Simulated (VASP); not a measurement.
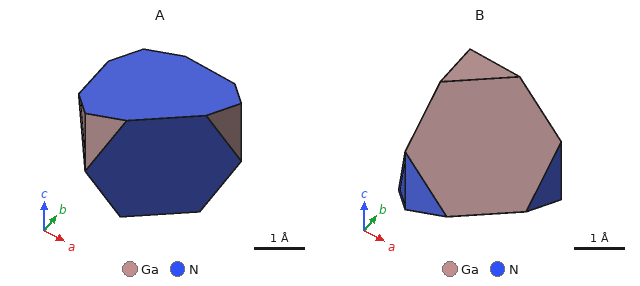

Computed Voronoi cells of the 2 sites of this structure, drawn to one scale and in one orientation; each face has the colour of the neighbour behind it.

GaN, space group P6_3mc (No. 186), a = 3.169 Å, b = 3.169 Å, c = 5.163 Å, α = 90.00°, β = 90.00°, γ = 120.00°

| site | Wyckoff | x | y | z |
| --- | --- | --- | --- | --- |
| Ga | 2b | 0.3333 | 0.6667 | 0.9992 |
| N | 2b | 0.3333 | 0.6667 | 0.3758 |

Source: the geometry relaxed with VASP Kohn-Sham DFT of a periodic cell, PBE, VASP PAW PBE potentials, recommended (VASP).

**Which cell belongs to which site?**

A is Ga (11 faces above 1 % of the solid angle, 11.2 Å³, mostly facing N); B is N (11 faces above 1 % of the solid angle, 11.2 Å³, mostly facing Ga).

The PBE cell relaxation behind this (4 atoms in its input) took 2.5 min (wall time) on one MPI rank of Intel Xeon Platinum 8259CL (Skylake/Cascade Lake). Launch command: `mpirun -np 1 vasp_std > vasp.out`. The host was shared with other jobs.

Follow-up:

There is a fault in the input of the VASP run above. ENCUT = 350 eV lies below the default cutoff (ENMAX) of the N potential. An incomplete basis shows most in the stress, where it acts as a false pressure (Pulay stress), and so also in a relaxed cell. The usual choice for stresses is about 1.3 times the largest ENMAX.

The run was repeated with this line in the INCAR, and nothing else changed:

```
ENCUT = 520
```

|  | first run | second run |
| --- | --- | --- |
| relaxed volume per atom (Å³) | 11.22 | 11.76 |
| relaxed length of the first cell vector (Å) | 3.169 | 3.219 |
| relaxed length of the third cell vector (Å) | 5.163 | 5.244 |
| gap on the k mesh (eV) | 2.00 | 1.71 |

With the change the relaxed volume per atom grows by 0.54 Å³ (4.8 %) and the gap falls by 0.29 eV. As far as this setting goes, the second run's values are the better ones. The other settings and the input cell are as before, and weren't tested.

Both runs used VASP 6.6.1, the later one in a build with local bug fixes that don't change this comparison. The second took 209 s on one core of an Intel Xeon Platinum 8259CL, on a shared host.
